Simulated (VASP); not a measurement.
# Potential calculation of Ge (part 2 of 2)

Continued. System: Ge (Imma, 4 atoms in the cell). Method: Kohn-Sham DFT of a periodic cell, LDA, VASP PAW LDA potentials, recommended, no spin polarisation (VASP 6.6.1); cutoff 220 eV, 3×3×3 k-mesh, Gaussian smearing of 0.02 eV. The structure was built on a prototype by a generator; it need not be a known phase.

Geometry of the input (Å; fractional positions):
```
4.0131  0.0000  0.0000
0.0000  5.6753  0.0000
0.0000  0.0000  3.0850
Ge 0.0000  0.9646  0.0000
Ge 0.5000  0.4646  0.5000
Ge 0.0000  0.2854  0.5000
Ge 0.5000  0.7854  0.0000
```

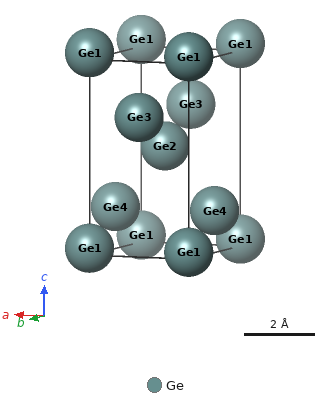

Figure 1. The structure (spheres-only view of the cell of the calculation, set on other vectors, seen at an oblique angle; atoms are numbered from 1 in the order of the input).

**Parts of OUTCAR, continued**
```
 k-point     1 :       0.0000    0.0000    0.0000
  band No.  band energies     occupation
      1     -18.6667      2.00000
      2     -18.6404      2.00000
      3     -18.5422      2.00000
      4     -18.5181      2.00000
      5     -18.4850      2.00000
      6     -18.4645      2.00000
      7     -18.4610      2.00000
      8     -18.4002      2.00000
      9     -18.3636      2.00000
     10     -18.3482      2.00000
     11     -18.2914      2.00000
     12     -18.2898      2.00000
     13     -18.2822      2.00000
     14     -18.2612      2.00000
     15     -18.2604      2.00000
     16     -18.2493      2.00000
     17     -18.1897      2.00000
     18     -18.1666      2.00000
     19     -18.1515      2.00000
     20     -18.1441      2.00000
     21      -7.4334      2.00000
     22      -3.4146      2.00000
     23      -2.9609      2.00000
     24       2.1586      2.00000
     25       5.2314      2.00000
     26       5.6549      2.00000
     27       6.2053      2.00000
     28       6.7648      2.00000
     29       7.4323      2.00000
     30       9.3413      0.00000
     31      11.5245      0.00000
     32      11.6522      0.00000
     33      12.0755      0.00000

 k-point     2 :       0.3333    0.0000    0.0000
  band No.  band energies     occupation
      1     -18.6842      2.00000
      2     -18.6805      2.00000
      3     -18.6618      2.00000
      4     -18.6150      2.00000
      5     -18.5644      2.00000
      6     -18.5321      2.00000
      7     -18.4993      2.00000
      8     -18.4402      2.00000
      9     -18.4353      2.00000
     10     -18.4177      2.00000
     11     -18.3570      2.00000
     12     -18.3178      2.00000
     13     -18.3045      2.00000
     14     -18.2972      2.00000
     15     -18.2050      2.00000
     16     -18.2046      2.00000
     17     -18.1848      2.00000
     18     -18.1693      2.00000
     19     -18.1252      2.00000
     20     -18.0381      2.00000
     21      -6.5112      2.00000
     22      -4.1570      2.00000
     23      -2.3808      2.00000
     24       0.7497      2.00000
     25       0.9720      2.00000
     26       3.2052      2.00000
     27       8.3080      0.00000
     28      10.3725      0.00000
     29      10.9528      0.00000
     30      12.0407      0.00000
     31      12.0996      0.00000
     32      12.7228      0.00000
     33      13.2442      0.00000

 k-point     3 :       0.0000    0.3333    0.0000
  band No.  band energies     occupation
      1     -18.6848      2.00000
      2     -18.6697      2.00000
      3     -18.5716      2.00000
      4     -18.5377      2.00000
      5     -18.5359      2.00000
      6     -18.5081      2.00000
      7     -18.4626      2.00000
      8     -18.4171      2.00000
      9     -18.3875      2.00000
     10     -18.3784      2.00000
     11     -18.3183      2.00000
     12     -18.2947      2.00000
     13     -18.2907      2.00000
     14     -18.2630      2.00000
     15     -18.2565      2.00000
     16     -18.2444      2.00000
     17     -18.1950      2.00000
     18     -18.1879      2.00000
     19     -18.1829      2.00000
     20     -18.1002      2.00000
     21      -6.9498      2.00000
     22      -5.5169      2.00000
     23      -0.1648      2.00000
     24       2.6559      2.00000
     25       3.1691      2.00000
     26       4.0234      2.00000
     27       6.3108      2.00000
     28       7.9253      0.08300
     29       7.9281      0.05326
     30       9.3653      0.00000
     31      11.4539      0.00000
     32      11.9996      0.00000
     33      12.5883      0.00000

 k-point     4 :       0.3333    0.3333    0.0000
  band No.  band energies     occupation
      1     -18.6820      2.00000
      2     -18.6693      2.00000
      3     -18.6569      2.00000
      4     -18.6350      2.00000
      5     -18.5669      2.00000
      6     -18.5358      2.00000
      7     -18.5004      2.00000
      8     -18.4702      2.00000
      9     -18.4464      2.00000
     10     -18.4389      2.00000
     11     -18.3248      2.00000
     12     -18.3246      2.00000
     13     -18.3132      2.00000
     14     -18.3016      2.00000
     15     -18.1999      2.00000
     16     -18.1843      2.00000
     17     -18.1559      2.00000
     18     -18.1468      2.00000
     19     -18.1385      2.00000
     20     -18.0505      2.00000
     21      -6.0834      2.00000
     22      -4.9618      2.00000
     23      -2.0621      2.00000
     24      -0.7136      2.00000
     25       2.7350      2.00000
     26       4.7350      2.00000
     27       8.5216      0.00000
     28       8.6989      0.00000
     29       9.6810      0.00000
     30      10.7791      0.00000
     31      11.5195      0.00000
     32      12.4932      0.00000
     33      13.3610      0.00000

 k-point     5 :       0.0000    0.0000    0.3333
  band No.  band energies     occupation
      1     -18.6318      2.00000
      2     -18.6131      2.00000
      3     -18.5849      2.00000
      4     -18.5690      2.00000
      5     -18.5282      2.00000
      6     -18.5154      2.00000
      7     -18.4628      2.00000
      8     -18.4357      2.00000
      9     -18.4267      2.00000
     10     -18.3937      2.00000
     11     -18.3846      2.00000
     12     -18.3393      2.00000
     13     -18.2545      2.00000
     14     -18.2509      2.00000
     15     -18.2438      2.00000
     16     -18.2397      2.00000
     17     -18.2035      2.00000
     18     -18.1806      2.00000
     19     -18.1267      2.00000
     20     -18.1262      2.00000
     21      -5.7987      2.00000
     22      -2.7929      2.00000
     23      -1.1515      2.00000
     24       1.7600      2.00000
     25       3.5514      2.00000
     26       4.1603      2.00000
     27       4.2753      2.00000
     28       5.5210      2.00000
     29       7.2120      2.00000
     30       8.2634      0.00000
     31       9.2517      0.00000
     32      11.0262      0.00000
     33      12.0364      0.00000

 k-point     6 :       0.3333    0.0000    0.3333
  band No.  band energies     occupation
      1     -18.6674      2.00000
      2     -18.6438      2.00000
      3     -18.6141      2.00000
      4     -18.6091      2.00000
      5     -18.5652      2.00000
      6     -18.5112      2.00000
      7     -18.4470      2.00000
      8     -18.4424      2.00000
      9     -18.4330      2.00000
     10     -18.3541      2.00000
     11     -18.3226      2.00000
     12     -18.2963      2.00000
     13     -18.2803      2.00000
     14     -18.2422      2.00000
     15     -18.2280      2.00000
     16     -18.2180      2.00000
     17     -18.1106      2.00000
     18     -18.0904      2.00000
     19     -18.0492      2.00000
     20     -17.9985      2.00000
     21      -4.8694      2.00000
     22      -2.4517      2.00000
     23      -1.7870      2.00000
     24       1.2180      2.00000
     25       2.4411      2.00000
     26       2.6009      2.00000
     27       4.0076      2.00000
     28       4.3044      2.00000
     29       7.1537      2.00000
     30       9.1414      0.00000
     31       9.4076      0.00000
     32      10.7924      0.00000
     33      12.6038      0.00000

 k-point     7 :       0.0000    0.3333    0.3333
  band No.  band energies     occupation
      1     -18.6206      2.00000
      2     -18.6059      2.00000
      3     -18.5773      2.00000
      4     -18.5492      2.00000
      5     -18.5292      2.00000
      6     -18.5058      2.00000
      7     -18.5016      2.00000
      8     -18.4848      2.00000
      9     -18.4090      2.00000
     10     -18.3834      2.00000
     11     -18.3566      2.00000
     12     -18.2970      2.00000
     13     -18.2674      2.00000
     14     -18.2528      2.00000
     15     -18.2355      2.00000
     16     -18.2086      2.00000
     17     -18.1950      2.00000
     18     -18.1596      2.00000
     19     -18.1550      2.00000
     20     -18.1448      2.00000
     21      -5.3479      2.00000
     22      -4.0797      2.00000
     23       0.0571      2.00000
     24       1.8352      2.00000
     25       2.9641      2.00000
     26       3.9331      2.00000
     27       4.8815      2.00000
     28       5.4895      2.00000
     29       7.4597      2.00000
     30       7.8927      1.43187
     31       9.7212      0.00000
     32      10.6549      0.00000
     33      11.6126      0.00000

 k-point     8 :       0.3333    0.3333    0.3333
  band No.  band energies     occupation
      1     -18.6732      2.00000
      2     -18.6528      2.00000
      3     -18.6500      2.00000
      4     -18.6466      2.00000
      5     -18.5465      2.00000
      6     -18.5039      2.00000
      7     -18.4754      2.00000
      8     -18.4582      2.00000
      9     -18.4060      2.00000
     10     -18.3732      2.00000
     11     -18.3513      2.00000
     12     -18.3328      2.00000
     13     -18.3103      2.00000
     14     -18.2924      2.00000
     15     -18.2490      2.00000
     16     -18.2406      2.00000
     17     -18.1221      2.00000
     18     -18.1179      2.00000
     19     -18.1049      2.00000
     20     -18.0667      2.00000
     21      -4.4676      2.00000
     22      -3.4088      2.00000
     23      -0.9999      2.00000
     24       0.2851      2.00000
     25       2.1573      2.00000
     26       3.1824      2.00000
     27       4.2558      2.00000
     28       4.5331      2.00000
     29       8.1959      0.00000
     30       8.8608      0.00000
     31       9.9800      0.00000
     32      11.7718      0.00000
     33      12.2766      0.00000

------------------------ aborting loop because EDIFF is reached ----------------------------------------

  FORCE on cell =-STRESS in cart. coord.  units (eV):
  Direction    XX          YY          ZZ          XY          YZ          ZX
  --------------------------------------------------------------------------------------
  -------------------------------------------------------------------------------------
  Total      -17.2644624    -27.6935144    -34.5175891      0.0000000      0.0000000      0.0000000
  in kB     -393.6746522   -631.4841648   -787.0908192      0.0000000      0.0000000      0.0000000
  external PRESSURE =    -604.0832120 kB  Pullay stress =       0.0000000 kB

 VOLUME and BASIS-vectors are now :
 -----------------------------------------------------------------------------
  energy-cutoff  :      220.00
  volume of cell :       70.26
      direct lattice vectors                 reciprocal lattice vectors
     4.013062851  0.000000000  0.000000000     0.249186229  0.000000000  0.000000000
     0.000000000  5.675327910  0.000000000     0.000000000  0.176201273  0.000000000
     0.000000000  0.000000000  3.085029129     0.000000000  0.000000000  0.324146048

 POSITION                                       TOTAL-FORCE (eV/Angst)
 -----------------------------------------------------------------------------------
      0.00000      5.47449      0.00000        -0.000000      0.134724      0.000000
      2.00653      2.63683      1.54251         0.000000      0.134724      0.000000
      0.00000      1.61967      1.54251         0.000000     -0.134724      0.000000
      2.00653      4.45733      0.00000         0.000000     -0.134724      0.000000
 -----------------------------------------------------------------------------------
    total drift:                               -0.000000      0.000000     -0.000000

  FREE ENERGIE OF THE ION-ELECTRON SYSTEM (eV)
  ---------------------------------------------------
  free  energy   TOTEN  =       -16.5853644032 eV

  energy  without entropy=      -16.5836289343  energy(sigma->0) =      -16.58449667
```

**CONTCAR**
```
Ge
   1.00000000000000
     4.0130628505999999    0.0000000000000000    0.0000000000000000
     0.0000000000000000    5.6753279100000000    0.0000000000000000
     0.0000000000000000    0.0000000000000000    3.0850291291000000
  Ge
     4
Direct
     0.0000000000000000    0.9646127266020912    0.0000000000000000
     0.5000000000000000    0.4646127266020912    0.5000000000000000
     0.0000000000000000    0.2853872733979088    0.5000000000000000
     0.5000000000000000    0.7853872733979088    0.0000000000000000

  0.00000000E+00  0.00000000E+00  0.00000000E+00
  0.00000000E+00  0.00000000E+00  0.00000000E+00
  0.00000000E+00  0.00000000E+00  0.00000000E+00
  0.00000000E+00  0.00000000E+00  0.00000000E+00
```

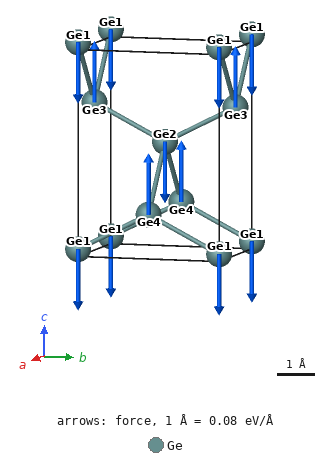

Figure 2. Forces on the atoms as blue arrows (ball-and-stick view of the cell of the calculation, set on other vectors, seen slightly off an axis; atoms are numbered from 1 in the order of the input). The largest act on all 4 Ge atoms (0.13 eV/Å). 

**Summary**

- outcome: converged
- space group (tolerance 0.01 Å): Imma (74)
- electrons treated: 56
- free energy: −16.5854 eV
- Fermi energy of the self-consistent step: 7.901 eV
- gap on the k-point mesh: none (metallic)
- pressure: −60.41 GPa
- largest force (length of the vector): 0.135 eV/Å
- wall time: 4.2 s
- peak memory: 0.11 GiB

**Remarks**

The k-point mesh may be coarse for a cell of this size, so the results may not be converged.

Hardware used: one MPI rank of Intel Xeon Platinum 8559C (Emerald Rapids). The host was shared with other jobs.

Follow-up:

A setting needs another look in the VASP run above. ENCUT = 220 eV lies below the default cutoff (ENMAX) of the Ge_d potential. An incomplete basis shows most in the stress, where it acts as a false pressure (Pulay stress), and so also in a relaxed cell. The usual choice for stresses is about 1.3 times the largest ENMAX.

The run was repeated with this line in the INCAR, all else as before:

```
ENCUT = 410
```

|  | first run | second run |
| --- | --- | --- |
| pressure (GPa) | -60.41 | 23.77 |
| largest force on an atom (eV/Å) | 0.135 | 0.005 |

With the change the pressure rises by 84.18 GPa and the largest force falls by 0.130 eV/Å. As far as this setting goes, the second run's values are the better ones. The other settings and the input cell are as before, and weren't tested.

Both runs used VASP 6.6.1, the later one in a build with local bug fixes that don't change this comparison. The second took 5.4 s on one core of an Intel Xeon 6975P-C, on a shared host.

The run was launched with:

```sh
cat potpaw_LDA.64/Ge_d/POTCAR > POTCAR
mpirun -np 1 vasp_std > vasp.out
```
